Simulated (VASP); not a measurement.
# Geometry relaxation, with input and output: C (part 2 of 2)

C (2 atoms in the cell); Kohn-Sham DFT of a periodic cell, PBE, VASP PAW PBE potentials, recommended, no spin polarisation (VASP 6.6.1); cutoff 200 eV, 14×14×14 k-mesh, Gaussian smearing of 0.02 eV. The structure derives from an entry of the Crystallography Open Database.

Geometry of the input (Å; fractional positions):
```
0.0000  1.6892  1.6892
1.6892  0.0000  1.6892
1.6892  1.6892  -0.0000
C  0.0000  0.0000  0.0000
C  0.2500  0.2500  0.2500
```

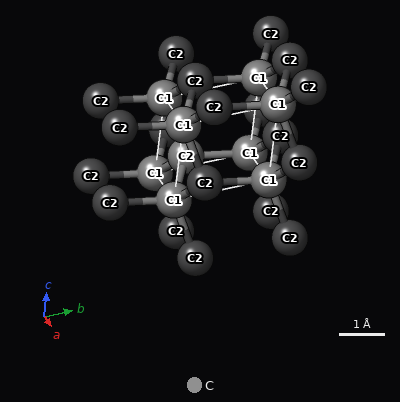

Fig. 1: The geometry at step 3, counting from 0 (ball-and-stick view of the cell of the calculation, seen slightly off an axis; neighbours outside the cell are drawn fainter; atoms are numbered from 1 in the order of the input).

Parts of OUTCAR, continued
```
 -----------------------------------------------------------------------------
  energy-cutoff  :      200.00
  volume of cell :        9.64
      direct lattice vectors                 reciprocal lattice vectors
     0.000000000  1.689203326  1.689203326    -0.295997523  0.295997523  0.295997523
     1.689203326  0.000000000  1.689203326     0.295997523 -0.295997523  0.295997523
     1.689203326  1.689203326  0.000000000     0.295997523  0.295997523 -0.295997523

 POSITION                                       TOTAL-FORCE (eV/Angst)
 -----------------------------------------------------------------------------------
      0.00000      0.00000      0.00000        -0.000000     -0.000000     -0.000000
      0.84460      0.84460      0.84460         0.000000      0.000000      0.000000
 -----------------------------------------------------------------------------------
    total drift:                               -0.000000     -0.000000     -0.000000

  FREE ENERGIE OF THE ION-ELECTRON SYSTEM (eV)
  ---------------------------------------------------
  free  energy   TOTEN  =       -17.0169458189 eV

  energy  without entropy=      -17.0169458189  energy(sigma->0) =      -17.01694582

--------------------------------------- Ionic step        2  -------------------------------------------

 number of electron       8.0000002 magnetization

------------------------ aborting loop because EDIFF is reached ----------------------------------------

  FORCE on cell =-STRESS in cart. coord.  units (eV):
  Direction    XX          YY          ZZ          XY          YZ          ZX
  --------------------------------------------------------------------------------------
  -------------------------------------------------------------------------------------
  Total        5.0232207      5.0232207      5.0232207      0.0000000      0.0000000      0.0000000
  in kB      954.6911691    954.6911691    954.6911691      0.0000000      0.0000000      0.0000000
  external PRESSURE =     954.6911691 kB  Pullay stress =       0.0000000 kB

 VOLUME and BASIS-vectors are now :
 -----------------------------------------------------------------------------
  energy-cutoff  :      200.00
  volume of cell :        8.43
      direct lattice vectors                 reciprocal lattice vectors
    -0.000000000  1.615350036  1.615350036    -0.309530435  0.309530435  0.309530435
     1.615350036  0.000000000  1.615350036     0.309530435 -0.309530435  0.309530435
     1.615350036  1.615350036  0.000000000     0.309530435  0.309530435 -0.309530435

 POSITION                                       TOTAL-FORCE (eV/Angst)
 -----------------------------------------------------------------------------------
      1.61535      3.23070      1.61535        -0.000000     -0.000000     -0.000000
      0.80768      0.80768      0.80768         0.000000      0.000000      0.000000
 -----------------------------------------------------------------------------------
    total drift:                               -0.000000      0.000000      0.000000

  FREE ENERGIE OF THE ION-ELECTRON SYSTEM (eV)
  ---------------------------------------------------
  free  energy   TOTEN  =       -16.8159014834 eV

  energy  without entropy=      -16.8159014834  energy(sigma->0) =      -16.81590148

--------------------------------------- Ionic step        3  -------------------------------------------

 number of electron       7.9999992 magnetization

------------------------ aborting loop because EDIFF is reached ----------------------------------------

  FORCE on cell =-STRESS in cart. coord.  units (eV):
  Direction    XX          YY          ZZ          XY          YZ          ZX
  --------------------------------------------------------------------------------------
  -------------------------------------------------------------------------------------
  Total       -0.0690098     -0.0690098     -0.0690098      0.0000000      0.0000000     -0.0000000
  in kB      -11.8980097    -11.8980097    -11.8980097      0.0000000      0.0000000     -0.0000000
  external PRESSURE =     -11.8980097 kB  Pullay stress =       0.0000000 kB

 VOLUME and BASIS-vectors are now :
 -----------------------------------------------------------------------------
  energy-cutoff  :      200.00
  volume of cell :        9.29
      direct lattice vectors                 reciprocal lattice vectors
    -0.000000000  1.668676891  1.668676891    -0.299638596  0.299638596  0.299638596
     1.668676891  0.000000000  1.668676891     0.299638596 -0.299638596  0.299638596
     1.668676891  1.668676891  0.000000000     0.299638596  0.299638596 -0.299638596

 POSITION                                       TOTAL-FORCE (eV/Angst)
 -----------------------------------------------------------------------------------
      0.00000      0.00000      0.00000         0.000000      0.000000      0.000000
      0.83434      0.83434      0.83434        -0.000000     -0.000000     -0.000000
 -----------------------------------------------------------------------------------
    total drift:                               -0.000000     -0.000000      0.000000

  FREE ENERGIE OF THE ION-ELECTRON SYSTEM (eV)
  ---------------------------------------------------
  free  energy   TOTEN  =       -17.0517513569 eV

  energy  without entropy=      -17.0517513569  energy(sigma->0) =      -17.05175136

--------------------------------------- Ionic step        4  -------------------------------------------

 number of electron       7.9999992 magnetization

------------------------ aborting loop because EDIFF is reached ----------------------------------------

  FORCE on cell =-STRESS in cart. coord.  units (eV):
  Direction    XX          YY          ZZ          XY          YZ          ZX
  --------------------------------------------------------------------------------------
  -------------------------------------------------------------------------------------
  Total       -0.0055189     -0.0055189     -0.0055189     -0.0000000     -0.0000000      0.0000000
  in kB       -0.9527515     -0.9527515     -0.9527515     -0.0000000     -0.0000000      0.0000000
  external PRESSURE =      -0.9527515 kB  Pullay stress =       0.0000000 kB

 VOLUME and BASIS-vectors are now :
 -----------------------------------------------------------------------------
  energy-cutoff  :      200.00
  volume of cell :        9.28
      direct lattice vectors                 reciprocal lattice vectors
    -0.000000000  1.667954207  1.667954207    -0.299768422  0.299768422  0.299768422
     1.667954207  0.000000000  1.667954207     0.299768422 -0.299768422  0.299768422
     1.667954207  1.667954207  0.000000000     0.299768422  0.299768422 -0.299768422

 POSITION                                       TOTAL-FORCE (eV/Angst)
 -----------------------------------------------------------------------------------
      1.66795      3.33591      1.66795        -0.000000      0.000000      0.000000
      0.83398      0.83398      0.83398         0.000000     -0.000000     -0.000000
 -----------------------------------------------------------------------------------
    total drift:                                0.000000      0.000000      0.000000

  FREE ENERGIE OF THE ION-ELECTRON SYSTEM (eV)
  ---------------------------------------------------
  free  energy   TOTEN  =       -17.0518003369 eV

  energy  without entropy=      -17.0518003369  energy(sigma->0) =      -17.05180034

--------------------------------------- Ionic step        5  -------------------------------------------

 number of electron       7.9999992 magnetization

------------------------ aborting loop because EDIFF is reached ----------------------------------------

  FORCE on cell =-STRESS in cart. coord.  units (eV):
  Direction    XX          YY          ZZ          XY          YZ          ZX
  --------------------------------------------------------------------------------------
  -------------------------------------------------------------------------------------
  Total        0.0318894      0.0318894      0.0318894     -0.0000000      0.0000000      0.0000000
  in kB        5.5094299      5.5094299      5.5094299     -0.0000000      0.0000000      0.0000000
  external PRESSURE =       5.5094299 kB  Pullay stress =       0.0000000 kB

 VOLUME and BASIS-vectors are now :
 -----------------------------------------------------------------------------
  energy-cutoff  :      200.00
  volume of cell :        9.27
      direct lattice vectors                 reciprocal lattice vectors
    -0.000000000  1.667529224  1.667529224    -0.299844820  0.299844820  0.299844820
     1.667529224  0.000000000  1.667529224     0.299844820 -0.299844820  0.299844820
     1.667529224  1.667529224  0.000000000     0.299844820  0.299844820 -0.299844820

 POSITION                                       TOTAL-FORCE (eV/Angst)
 -----------------------------------------------------------------------------------
      0.00000      0.00000      0.00000        -0.000000     -0.000000     -0.000000
      0.83376      0.83376      0.83376         0.000000      0.000000      0.000000
 -----------------------------------------------------------------------------------
    total drift:                                0.000000      0.000000     -0.000000

  FREE ENERGIE OF THE ION-ELECTRON SYSTEM (eV)
  ---------------------------------------------------
  free  energy   TOTEN  =       -17.0517905512 eV

  energy  without entropy=      -17.0517905512  energy(sigma->0) =      -17.05179055

--------------------------------------- Ionic step        6  -------------------------------------------

 number of electron       7.9999992 magnetization

------------------------ aborting loop because EDIFF is reached ----------------------------------------

  FORCE on cell =-STRESS in cart. coord.  units (eV):
  Direction    XX          YY          ZZ          XY          YZ          ZX
  --------------------------------------------------------------------------------------
  -------------------------------------------------------------------------------------
  Total       -0.0649626     -0.0649626     -0.0649626      0.0000000      0.0000000     -0.0000000
  in kB      -11.2011765    -11.2011765    -11.2011765      0.0000000      0.0000000     -0.0000000
  external PRESSURE =     -11.2011765 kB  Pullay stress =       0.0000000 kB

 VOLUME and BASIS-vectors are now :
 -----------------------------------------------------------------------------
  energy-cutoff  :      200.00
  volume of cell :        9.29
      direct lattice vectors                 reciprocal lattice vectors
    -0.000000000  1.668630662  1.668630662    -0.299646897  0.299646897  0.299646897
     1.668630662 -0.000000000  1.668630662     0.299646897 -0.299646897  0.299646897
     1.668630662  1.668630662  0.000000000     0.299646897  0.299646897 -0.299646897

 POSITION                                       TOTAL-FORCE (eV/Angst)
 -----------------------------------------------------------------------------------
      3.33726      3.33726      3.33726        -0.000000     -0.000000     -0.000000
      0.83432      0.83432      0.83432         0.000000      0.000000      0.000000
 -----------------------------------------------------------------------------------
    total drift:                                0.000000      0.000000      0.000000

  FREE ENERGIE OF THE ION-ELECTRON SYSTEM (eV)
  ---------------------------------------------------
  free  energy   TOTEN  =       -17.0517569632 eV

  energy  without entropy=      -17.0517569632  energy(sigma->0) =      -17.05175696

--------------------------------------- Ionic step        7  -------------------------------------------

 number of electron       7.9999992 magnetization

 Free energy of the ion-electron system (eV)
  ---------------------------------------------------
  ext. energy  EPLUGINS =         0.00000000
  ---------------------------------------------------
  free energy    TOTEN  =       -17.05180070 eV

  energy without entropy =      -17.05180070  energy(sigma->0) =      -17.05180070

 E-fermi :  13.6429     XC(G=0): -14.2902

 val. band max:       13.4351948795   @ k =   0.0000   0.0000   0.0000
 cond. band min:      17.6456007822   @ k =   0.4286   0.4286   0.0000
 fundamental gap:      4.2104059028
 Fermi energy:        13.6428756733

 k-point     1 :       0.0000    0.0000    0.0000
  band No.  band energies     occupation
      1     -11.6555      2.00000
      2      13.4352      2.00000
      3      13.4352      2.00000
      4      13.4352      2.00000
      5      19.7501      0.00000
      6      19.7501      0.00000
      7      19.7501      0.00000
      8      30.7733      0.00000

 k-point     2 :       0.0714    0.0000    0.0000
  band No.  band energies     occupation
      1     -11.4928      2.00000
      2      12.2798      2.00000
      3      13.1313      2.00000
      4      13.1313      2.00000
      5      20.1624      0.00000
      6      20.1624      0.00000
      7      20.4787      0.00000
      8      30.8653      0.00000

 k-point     3 :       0.1429    0.0000    0.0000
  band No.  band energies     occupation
      1     -11.0138      2.00000
      2       9.7894      2.00000
      3      12.4261      2.00000
      4      12.4261      2.00000
      5      20.9534      0.00000
      6      20.9535      0.00000
      7      21.6658      0.00000
      8      31.1082      0.00000

 k-point     4 :       0.2143    0.0000    0.0000
  band No.  band energies     occupation
      1     -10.2090      2.00000
      2       6.9462      2.00000
      3      11.6604      2.00000
      4      11.6604      2.00000
      5      21.9230      0.00000
      6      21.9230      0.00000
      7      22.7281      0.00000
      8      31.3905      0.00000

 k-point     5 :       0.2857    0.0000    0.0000
  band No.  band energies     occupation
      1      -9.0886      2.00000
      2       4.1199      2.00000
      3      11.0020      2.00000
      4      11.0020      2.00000
      5      22.5676      0.00000
      6      22.5676      0.00000
      7      23.5925      0.00000
      8      31.6821      0.00000

 [... the levels of 18 k-points are left out ...]

 k-point    24 :       0.2857    0.1429    0.0000
  band No.  band energies     occupation
      1      -9.3009      2.00000
      2       6.2205      2.00000
      3       9.3347      2.00000
      4      10.3953      2.00000
      5      19.9047      0.00000
      6      25.3014      0.00000
      7      25.3133      0.00000
      8      27.4844      0.00000

 [... further k-points ...]

------------------------ aborting loop because EDIFF is reached ----------------------------------------

  FORCE on cell =-STRESS in cart. coord.  units (eV):
  Direction    XX          YY          ZZ          XY          YZ          ZX
  --------------------------------------------------------------------------------------
  -------------------------------------------------------------------------------------
  Total        0.0005160      0.0005160      0.0005160     -0.0000000      0.0000000     -0.0000000
  in kB        0.0890855      0.0890855      0.0890855     -0.0000000      0.0000000     -0.0000000
  external PRESSURE =       0.0890855 kB  Pullay stress =       0.0000000 kB

 VOLUME and BASIS-vectors are now :
 -----------------------------------------------------------------------------
  energy-cutoff  :      200.00
  volume of cell :        9.28
      direct lattice vectors                 reciprocal lattice vectors
    -0.000000000  1.667885705  1.667885705    -0.299780733  0.299780733  0.299780733
     1.667885705 -0.000000000  1.667885705     0.299780733 -0.299780733  0.299780733
     1.667885705  1.667885705  0.000000000     0.299780733  0.299780733 -0.299780733

 POSITION                                       TOTAL-FORCE (eV/Angst)
 -----------------------------------------------------------------------------------
      0.00000      0.00000      0.00000         0.000000      0.000000      0.000000
      0.83394      0.83394      0.83394        -0.000000     -0.000000     -0.000000
 -----------------------------------------------------------------------------------
    total drift:                                0.000000      0.000000      0.000000

  FREE ENERGIE OF THE ION-ELECTRON SYSTEM (eV)
  ---------------------------------------------------
  free  energy   TOTEN  =       -17.0518006957 eV

  energy  without entropy=      -17.0518006957  energy(sigma->0) =      -17.05180070

 reached required accuracy - stopping structural energy minimisation
```

CONTCAR
```
C
   1.00000000000000
    -0.0000000000000000    1.6678857049712876    1.6678857049712876
     1.6678857049712876   -0.0000000000000000    1.6678857049712876
     1.6678857049712876    1.6678857049712876    0.0000000000000000
  C
     2
Direct
     0.0000000000000000    0.0000000000000000    0.0000000000000000
     0.2500000000000000    0.2500000000000000    0.2500000000000000

  0.00000000E+00  0.00000000E+00  0.00000000E+00
  0.00000000E+00  0.00000000E+00  0.00000000E+00
```

Trajectory as extended XYZ (Å, eV, eV/Å), 7 frames, from step=0 to step=6
```
2
Lattice="0.0000 1.6892 1.6892 1.6892 0.0000 1.6892 1.6892 1.6892 0.0000" Properties=species:S:1:pos:R:3:forces:R:3 step=0 energy=-17.01695
C     0.0000    0.0000    0.0000    0.0000   0.0000   0.0000
C     0.8446    0.8446    0.8446    0.0000   0.0000   0.0000
2
Lattice="-0.0000 1.6154 1.6154 1.6154 0.0000 1.6154 1.6154 1.6154 0.0000" Properties=species:S:1:pos:R:3:forces:R:3 step=1 energy=-16.81590
C     1.6154    3.2307    1.6154    0.0000   0.0000   0.0000
C     0.8077    0.8077    0.8077    0.0000   0.0000   0.0000
2
Lattice="-0.0000 1.6687 1.6687 1.6687 0.0000 1.6687 1.6687 1.6687 0.0000" Properties=species:S:1:pos:R:3:forces:R:3 step=2 energy=-17.05175
C     0.0000    0.0000    0.0000    0.0000   0.0000   0.0000
C     0.8343    0.8343    0.8343    0.0000   0.0000   0.0000
2
Lattice="-0.0000 1.6680 1.6680 1.6680 0.0000 1.6680 1.6680 1.6680 0.0000" Properties=species:S:1:pos:R:3:forces:R:3 step=3 energy=-17.05180
C     1.6680    3.3359    1.6680    0.0000   0.0000   0.0000
C     0.8340    0.8340    0.8340    0.0000   0.0000   0.0000
2
Lattice="-0.0000 1.6675 1.6675 1.6675 0.0000 1.6675 1.6675 1.6675 0.0000" Properties=species:S:1:pos:R:3:forces:R:3 step=4 energy=-17.05179
C     0.0000    0.0000    0.0000    0.0000   0.0000   0.0000
C     0.8338    0.8338    0.8338    0.0000   0.0000   0.0000
2
Lattice="-0.0000 1.6686 1.6686 1.6686 -0.0000 1.6686 1.6686 1.6686 0.0000" Properties=species:S:1:pos:R:3:forces:R:3 step=5 energy=-17.05176
C     3.3373    3.3373    3.3373    0.0000   0.0000   0.0000
C     0.8343    0.8343    0.8343    0.0000   0.0000   0.0000
2
Lattice="-0.0000 1.6679 1.6679 1.6679 -0.0000 1.6679 1.6679 1.6679 0.0000" Properties=species:S:1:pos:R:3:forces:R:3 step=6 energy=-17.05180
C     0.0000    0.0000    0.0000    0.0000   0.0000   0.0000
C     0.8339    0.8339    0.8339    0.0000   0.0000   0.0000
```

Key numbers

- outcome: converged
- space group (tolerance 0.01 Å): Fd-3m (227)
- electrons treated: 8
- free energy: −17.0518 eV
- Fermi energy: 13.643 eV
- gap on the k-point mesh: 4.21 eV
- pressure: 0.01 GPa
- final volume: 9.28 Å³
- largest force (length of the vector) at the end: under 0.001 eV/Å
- final cell: a = 2.359 Å, b = 2.359 Å, c = 2.359 Å, α = 60.00°, β = 60.00°, γ = 60.00°
- hardware: 1 thread of Intel Xeon (Granite Rapids), 64 GiB of memory available, shared host
- wall time: 4.1 s
- peak memory: 0.09 GiB

A closer look at the VASP input:

There is a fault in the input of the VASP run above. ENCUT = 200 eV lies below the default cutoff (ENMAX) of the C potential. An incomplete basis shows most in the stress, where it acts as a false pressure (Pulay stress), and so also in a relaxed cell. The usual choice for stresses is about 1.3 times the largest ENMAX.

The run was repeated with this line in the INCAR, all else as before:

```
ENCUT = 520
```

|  | first run | second run |
| --- | --- | --- |
| relaxed volume per atom (Å³) | 4.64 | 5.70 |
| relaxed length of the first cell vector (Å) | 2.359 | 2.526 |
| gap on the k mesh (eV) | 4.21 | 4.12 |

With the change the relaxed volume per atom grows by 1.06 Å³ (23 %) and the gap falls by 0.09 eV. As far as this setting goes, the second run's values are the better ones. But the second run ends far from its input cell, whose plane waves it kept, so it should be relaxed again from there. The other settings and the input cell are as before, and weren't tested.

Both runs used VASP 6.6.1, the later one in a build with local bug fixes that don't change this comparison. The second took 26 s on one core of an Intel Xeon 6975P-C, on a shared host.

Launch command:

```sh
cat potpaw_PBE.64/C/POTCAR > POTCAR
mpirun -np 1 vasp_std > vasp.out
```
